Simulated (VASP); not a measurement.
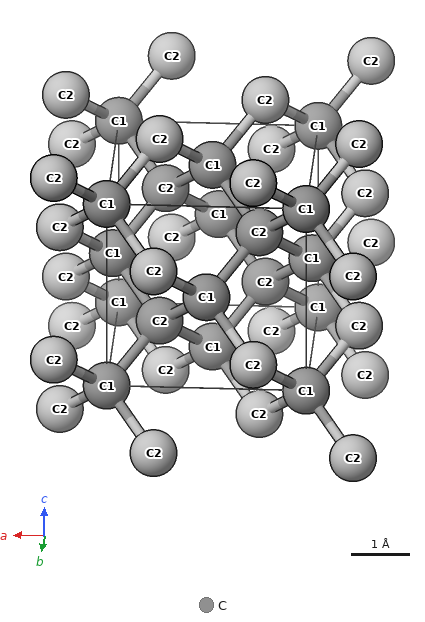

Fig. 1: The structure as given in the input (ball-and-stick view of the cell 4 times as large as that of the calculation, set on its symmetry axes, seen at an oblique angle; neighbours outside the cell are drawn fainter; atoms are numbered from 1 in the order of the input). An atom can appear more than once, as a periodic image.

**Run report: C, single-point calculation**

C (Fd-3m, 2 atoms in the cell), computed with Kohn-Sham DFT of a periodic cell, LDA, VASP PAW LDA potentials, recommended, no spin polarisation (VASP 6.6.1).

The structure derives from an entry of the Crystallography Open Database.

INCAR
```
SYSTEM = C
ALGO     = Normal         ! electronic algorithm
EDIFF    = 1E-7           ! SCF threshold, eV
ENCUT    = 350            ! plane-wave cutoff, eV
GGA      = CA             ! functional
ISIF     = 2              ! what is computed and relaxed
ISMEAR   = 0              ! smearing method
LASPH    = .True.         ! aspherical terms in the spheres
LCHARG   = .False.        ! write CHGCAR
LREAL    = .False.        ! projectors in reciprocal space
LWAVE    = .False.        ! write WAVECAR
NBANDS   = 11             ! bands
NELM     = 80             ! most SCF steps
PREC     = Accurate       ! precision mode
SIGMA    = 0.02           ! smearing width, eV
```

KPOINTS
```
k-points
0
Gamma
  8 8 8
  0 0 0
```

POSCAR
```
C                                       
1.0
   -0.0000000000      1.7377931568      1.7377931568
    1.7377931568      0.0000000000      1.7377931568
    1.7377931568      1.7377931568     -0.0000000000
  C             
     2
Direct
     0.0000000000000000    0.0000000000000000    0.0000000000000000
     0.2500000000000000    0.2500000000000000    0.2500000000000000
```

Hardware: 1 thread of AMD EPYC (Zen 3), 1656 GiB of memory available, shared host.

Command:
```bash
cat potpaw_LDA.64/C/POTCAR > POTCAR
mpirun -np 1 vasp_std > vasp.out
```

OSZICAR
```
N       E                     dE             d eps       ncg     rms          rms(c)
DAV:   1    -0.679293131432E+01   -0.67929E+01   -0.38798E+03   685   0.527E+02
DAV:   2    -0.209881185407E+02   -0.14195E+02   -0.13852E+02   804   0.101E+02
DAV:   3    -0.212071094456E+02   -0.21899E+00   -0.21867E+00   746   0.957E+00
DAV:   4    -0.212073316206E+02   -0.22217E-03   -0.22217E-03   703   0.382E-01
DAV:   5    -0.212073317753E+02   -0.15474E-06   -0.15476E-06   743   0.936E-03    0.627E+00
DAV:   6    -0.205021415850E+02    0.70519E+00   -0.37061E-01   665   0.423E+00    0.367E+00
DAV:   7    -0.202540435225E+02    0.24810E+00   -0.44523E-01   680   0.463E+00    0.853E-01
DAV:   8    -0.202540167035E+02    0.26819E-04   -0.94055E-03   674   0.791E-01    0.294E-02
DAV:   9    -0.202539948639E+02    0.21840E-04   -0.34530E-05   710   0.431E-02    0.189E-02
DAV:  10    -0.202539947016E+02    0.16232E-06   -0.17788E-06   704   0.108E-02    0.474E-03
DAV:  11    -0.202539944922E+02    0.20941E-06   -0.66476E-08   478   0.193E-03    0.361E-04
DAV:  12    -0.202539943704E+02    0.12176E-06   -0.19063E-09   352   0.405E-04    0.149E-04
DAV:  13    -0.202539943537E+02    0.16686E-07   -0.71555E-11   334   0.827E-05
   1 F= -.20253994E+02 E0= -.20253994E+02  d E =-.122779E-65
```

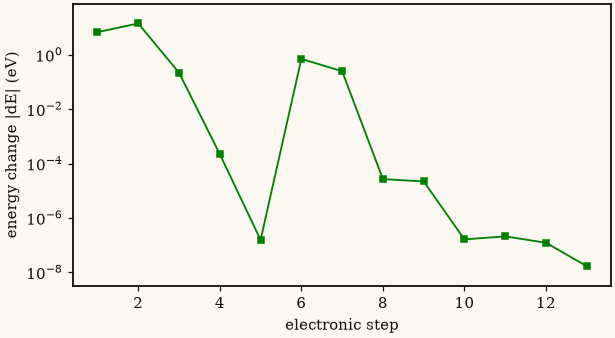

Fig. 2: Convergence of the self-consistent field: energy change |dE| against the electronic step. It takes 13 electronic steps. The density is held fixed in the first few steps, and dE rises again when its update begins.

Parts of OUTCAR
```
SYSTEM = C
   EDIFF = 1E-7
   ENCUT = 350
   GGA = CA
   ISIF = 2
   ISMEAR = 0
   LASPH = .True.
   LREAL = .False.
   NELM = 80
   PREC = Accurate

 ion  position               nearest neighbor table
   1  0.000  0.000  0.000-   2 1.50   2 1.50   2 1.50   2 1.50
   2  0.250  0.250  0.250-   1 1.50   1 1.50   1 1.50   1 1.50

  LATTYP: Found a face centered cubic cell.
 ALAT       =     3.4755863136

  Lattice vectors:

 A1 = (   0.0000000000,   1.7377931568,   1.7377931568)
 A2 = (   1.7377931568,   0.0000000000,   1.7377931568)
 A3 = (   1.7377931568,   1.7377931568,   0.0000000000)

Analysis of symmetry for initial positions (statically):
=====================================================================
 Subroutine PRICEL returns:
 Original cell was already a primitive cell.

 Routine SETGRP: Setting up the symmetry group for a
 face centered cubic supercell.

 Subroutine GETGRP returns: Found 48 space group operations
 (whereof 24 operations were pure point group operations)
 out of a pool of 48 trial point group operations.

The static configuration has the point symmetry T_d .
 The point group associated with its full space group is O_h .

Analysis of symmetry for dynamics (positions and initial velocities):
=====================================================================
 Subroutine PRICEL returns:
 Original cell was already a primitive cell.

 Routine SETGRP: Setting up the symmetry group for a
 face centered cubic supercell.

 Subroutine GETGRP returns: Found 48 space group operations
 (whereof 24 operations were pure point group operations)
 out of a pool of 48 trial point group operations.

The dynamic configuration has the point symmetry T_d .
 The point group associated with its full space group is O_h .

 Subroutine INISYM returns: Found 48 space group operations
 (whereof 24 operations are pure point group operations),
 and found     1 'primitive' translations

----------------------------------------------------------------------------------------

                                     Primitive cell

  volume of cell :      10.4960

  direct lattice vectors                    reciprocal lattice vectors
     0.000000000  1.737793157  1.737793157    -0.287721239  0.287721239  0.287721239
     1.737793157  0.000000000  1.737793157     0.287721239 -0.287721239  0.287721239
     1.737793157  1.737793157  0.000000000     0.287721239  0.287721239 -0.287721239

  length of vectors
     2.457610651  2.457610651  2.457610651     0.498347804  0.498347804  0.498347804

  position of ions in fractional coordinates (direct lattice)
     0.000000000  0.000000000  0.000000000
     0.250000000  0.250000000  0.250000000

  ion indices of the primitive-cell ions
   primitive index   ion index
                 1           1
                 2           2

----------------------------------------------------------------------------------------

 KPOINTS: k-points

Automatic generation of k-mesh.
 Grid dimensions read from file:
 generate k-points for:    8    8    8

 Generating k-lattice:

  Cartesian coordinates                     Fractional coordinates (reciprocal lattice)
    -0.035965155  0.035965155  0.035965155     0.125000000  0.000000000  0.000000000
     0.035965155 -0.035965155  0.035965155     0.000000000  0.125000000  0.000000000
     0.035965155  0.035965155 -0.035965155     0.000000000  0.000000000  0.125000000

  Length of vectors
     0.062293476  0.062293476  0.062293476

  Shift w.r.t. Gamma in fractional coordinates (k-lattice)
     0.000000000  0.000000000  0.000000000

 Subroutine IBZKPT returns following result:
 ===========================================

 Found     29 irreducible k-points:

 Following reciprocal coordinates:
            Coordinates               Weight
  0.000000  0.000000  0.000000      1.000000
  0.125000  0.000000  0.000000      8.000000
  0.250000  0.000000  0.000000      8.000000
  0.375000  0.000000  0.000000      8.000000
  0.500000  0.000000  0.000000      4.000000
  0.125000  0.125000  0.000000      6.000000
  0.250000  0.125000  0.000000     24.000000
  0.375000  0.125000  0.000000     24.000000
  0.500000  0.125000  0.000000     24.000000
 -0.375000  0.125000  0.000000     24.000000
 -0.250000  0.125000  0.000000     24.000000
 -0.125000  0.125000  0.000000     12.000000
  0.250000  0.250000  0.000000      6.000000
  0.375000  0.250000  0.000000     24.000000
  0.500000  0.250000  0.000000     24.000000
 -0.375000  0.250000  0.000000     24.000000
 -0.250000  0.250000  0.000000     12.000000
  0.375000  0.375000  0.000000      6.000000
  0.500000  0.375000  0.000000     24.000000
 -0.375000  0.375000  0.000000     12.000000
  0.500000  0.500000  0.000000      3.000000
  0.375000  0.250000  0.125000     24.000000
  0.500000  0.250000  0.125000     48.000000
 -0.375000  0.250000  0.125000     24.000000
 [... further k-points ...]
   k-points           NKPTS =     29   k-points in BZ     NKDIM =     29   number of bands    NBANDS=     11
   number of dos      NEDOS =    301   number of ions     NIONS =      2
   total plane-waves  NPLWV =   4096
   dimension x,y,z NGX =    16 NGY =   16 NGZ =   16
   dimension x,y,z NGXF=    32 NGYF=   32 NGZF=   32
   ions per type =               2
   NGX,Y,Z   is equivalent  to a cutoff of  10.82, 10.82, 10.82 a.u.
   NGXF,Y,Z  is equivalent  to a cutoff of  21.65, 21.65, 21.65 a.u.
 SYSTEM =  C
   PREC   = accura    normal or accurate (medium, high low for compatibility)
   ISTART =      0    job   : 0-new  1-cont  2-samecut
   ICHARG =      2    charge: 1-file 2-atom 10-const
   ISPIN  =      1    spin polarized calculation?
   LNONCOLLINEAR =      F non collinear calculations
   LSORBIT =      F    spin-orbit coupling
   LASPH  =      T    aspherical Exc in radial PAW
   ENCUT  =  350.0 eV  25.72 Ry    5.07 a.u.   3.75  3.75  3.75*2*pi/ulx,y,z
   NELM   =     80;   NELMIN=  2; NELMDL= -5     # of ELM steps
   EDIFF  = 0.1E-06   stopping-criterion for ELM
   LREAL  =      F    real-space projection
   EDIFFG = 0.1E-05   stopping-criterion for IOM
   NSW    =      0    number of steps for IOM
   IBRION =     -1    ionic relax: 0-MD 1-quasi-New 2-CG
   NFREE  =      0    steps in history (QN), initial steepest desc. (CG)
   ISIF   =      2    stress and relaxation
   ISYM   =      2    0-nonsym 1-usesym 2-fastsym
   POTIM  = 0.5000    time-step for ionic-motion
   TEBEG  =    0.0;   TEEND  =   0.0 temperature during run
   PSTRESS=    0.0 pullay stress
   NELECT =       8.0000    total number of electrons
   NUPDOWN=      -1.0000    fix difference up-down
   EMIN   =  10.00;   EMAX   =-10.00  energy-range for DOS
   EFERMI =   0.00;   METHOD = LEGACY
   ISMEAR =     0;   SIGMA  =   0.02  broadening in eV -4-tet -1-fermi 0-gaus
   EFERMI_NEDOS =   21; number of points for ismear=-14 and -15
   IALGO  =     38    algorithm
   IMIX   =      4    mixing-type and parameters
     AMIX     =   0.40;   BMIX     =  1.00
     AMIX_MAG =   1.60;   BMIX_MAG =  1.00
  volume/ion in A,a.u.               =       5.25        35.42
  Fermi-wavevector in a.u.,A,eV,Ry     =   1.495421  2.825936 30.426482  2.236283
  Thomas-Fermi vector in A             =   2.607568
   LORBIT       =      0    0 simple, 1 ext, 2 COOP (PROOUT), +10 PAW based schemes
   GGA     = CA    functional components
   LHFCALC =     F    Hartree Fock is set to
   AEXX    =    0.0000 exact exchange contribution
   IVDW    =     0    specifies the selected vdW correction
   LEPSILON=     F    determine dielectric tensor
   LRPA    =     F    only Hartree local field effects (RPA)
 non-spin polarized calculation
 Gauss-broadening in eV      SIGMA  =   0.02
  energy-cutoff  :      350.00
  volume of cell :       10.50
 maximum number of plane-waves:       169
   NGX =  7   NGY =  7   NGZ =  7

 number of electron       8.0000003 magnetization

 Free energy of the ion-electron system (eV)
  ---------------------------------------------------
  ext. energy  EPLUGINS =         0.00000000
  ---------------------------------------------------
  free energy    TOTEN  =       -20.25399435 eV

  energy without entropy =      -20.25399435  energy(sigma->0) =      -20.25399435

 E-fermi :  11.1243     XC(G=0): -13.8803     alpha+bet :-19.4237

 val. band max:       10.8858312949   @ k =   0.0000   0.0000   0.0000
 cond. band min:      15.1897200094   @ k =   0.3750   0.3750   0.0000
 fundamental gap:      4.3038887145
 Fermi energy:        11.1242770255

 k-point     1 :       0.0000    0.0000    0.0000
  band No.  band energies     occupation
      1     -11.4975      2.00000
      2      10.8858      2.00000
      3      10.8858      2.00000
      4      10.8858      2.00000
      5      16.6732      0.00000
      6      16.6732      0.00000
      7      16.6732      0.00000
      8      26.2396      0.00000
      9      30.9448      0.00000
     10      38.4185      0.00000
     11      38.4185      0.00000

 k-point     2 :       0.1250    0.0000    0.0000
  band No.  band energies     occupation
      1     -11.0429      2.00000
      2       8.3674      2.00000
      3      10.1888      2.00000
      4      10.1888      2.00000
      5      17.6285      0.00000
      6      17.6285      0.00000
      7      18.1866      0.00000
      8      26.4093      0.00000
      9      31.6160      0.00000
     10      35.0111      0.00000
     11      35.0111      0.00000

 k-point     3 :       0.2500    0.0000    0.0000
  band No.  band energies     occupation
      1      -9.6899      2.00000
      2       3.9842      2.00000
      3       9.0312      2.00000
      4       9.0312      2.00000
      5      19.0487      0.00000
      6      19.0487      0.00000
      7      19.8627      0.00000
      8      26.8256      0.00000
      9      32.4934      0.00000
     10      33.8970      0.00000
     11      33.8970      0.00000

 k-point     4 :       0.3750    0.0000    0.0000
  band No.  band energies     occupation
      1      -7.4908      2.00000
      2      -0.3273      2.00000
      3       8.1979      2.00000
      4       8.1979      2.00000
      5      19.6117      0.00000
      6      19.6117      0.00000
      7      20.7131      0.00000
      8      27.1237      0.00000
      9      33.0789      0.00000
     10      35.7236      0.00000
     11      35.7236      0.00000

 k-point     5 :       0.5000    0.0000    0.0000
  band No.  band energies     occupation
      1      -5.1990      2.00000
      2      -3.3574      2.00000
      3       7.9043      2.00000
      4       7.9043      2.00000
      5      19.6790      0.00000
      6      19.6790      0.00000
      7      20.9826      0.00000
      8      27.0531      0.00000
      9      33.8155      0.00000
     10      36.4703      0.00000
     11      37.9468      0.00000

 [... the levels of 18 k-points are left out ...]

 k-point    24 :      -0.3750    0.2500    0.1250
  band No.  band energies     occupation
      1      -4.1525      2.00000
      2      -2.2339      2.00000
      3       4.2768      2.00000
      4       5.8290      2.00000
      5      19.3488      0.00000
      6      21.0392      0.00000
      7      25.0977      0.00000
      8      26.6671      0.00000
      9      29.7559      0.00000
     10      36.1990      0.00000
     11      38.3105      0.00000

 [... further k-points ...]

------------------------ aborting loop because EDIFF is reached ----------------------------------------

  FORCE on cell =-STRESS in cart. coord.  units (eV):
  Direction    XX          YY          ZZ          XY          YZ          ZX
  --------------------------------------------------------------------------------------
  -------------------------------------------------------------------------------------
  Total        1.0437118      1.0437118      1.0437118      0.0000000      0.0000000     -0.0000000
  in kB      159.3187655    159.3187655    159.3187655      0.0000000      0.0000000     -0.0000000
  external PRESSURE =     159.3187655 kB  Pullay stress =       0.0000000 kB

 VOLUME and BASIS-vectors are now :
 -----------------------------------------------------------------------------
  energy-cutoff  :      350.00
  volume of cell :       10.50
      direct lattice vectors                 reciprocal lattice vectors
     0.000000000  1.737793157  1.737793157    -0.287721239  0.287721239  0.287721239
     1.737793157  0.000000000  1.737793157     0.287721239 -0.287721239  0.287721239
     1.737793157  1.737793157  0.000000000     0.287721239  0.287721239 -0.287721239

 POSITION                                       TOTAL-FORCE (eV/Angst)
 -----------------------------------------------------------------------------------
      0.00000      0.00000      0.00000        -0.000000      0.000000      0.000000
      0.86890      0.86890      0.86890         0.000000     -0.000000     -0.000000
 -----------------------------------------------------------------------------------
    total drift:                                0.000000      0.000000      0.000000

  FREE ENERGIE OF THE ION-ELECTRON SYSTEM (eV)
  ---------------------------------------------------
  free  energy   TOTEN  =       -20.2539943537 eV

  energy  without entropy=      -20.2539943537  energy(sigma->0) =      -20.25399435
```

CONTCAR
```
C
   1.00000000000000
     0.0000000000000000    1.7377931568000000    1.7377931568000000
     1.7377931568000000    0.0000000000000000    1.7377931568000000
     1.7377931568000000    1.7377931568000000    0.0000000000000000
  C
     2
Direct
     0.0000000000000000    0.0000000000000000    0.0000000000000000
     0.2500000000000000    0.2500000000000000    0.2500000000000000

  0.00000000E+00  0.00000000E+00  0.00000000E+00
  0.00000000E+00  0.00000000E+00  0.00000000E+00
```

Key numbers

```tsv
quantity	value
outcome	converged
space group (tolerance 0.01 Å)	Fd-3m (227)
electrons treated	8
free energy	−20.2540 eV
gap on the k-point mesh	4.30 eV
pressure	15.93 GPa
largest force (length of the vector)	under 0.001 eV/Å
wall time	2.7 s
peak memory	0.07 GiB
```

Remarks

The cell is under a pressure of 15.9 GPa at this level, so it is not at its equilibrium volume.

Refining the calculation:

A setting needs another look in the VASP run above. ENCUT = 350 eV lies below the default cutoff (ENMAX) of the C potential. An incomplete basis shows most in the stress, where it acts as a false pressure (Pulay stress), and so also in a relaxed cell. The usual choice for stresses is about 1.3 times the largest ENMAX.

The run was repeated with this line in the INCAR, all else as before:

```
ENCUT = 520
```

|  | first run | second run |
| --- | --- | --- |
| pressure (GPa) | 15.93 | 26.41 |
| gap on the k mesh (eV) | 4.30 | 4.29 |

With the change the pressure rises by 10.48 GPa. As far as this setting goes, the second run's values are the better ones. The other settings and the input cell are as before, and weren't tested. The first pressure is no guide to how far the cell lies from equilibrium.

Both runs used VASP 6.6.1, the later one in a build with local bug fixes that don't change this comparison. The second took 2.6 s on one core of an Intel Xeon Platinum 8375C, on a shared host.
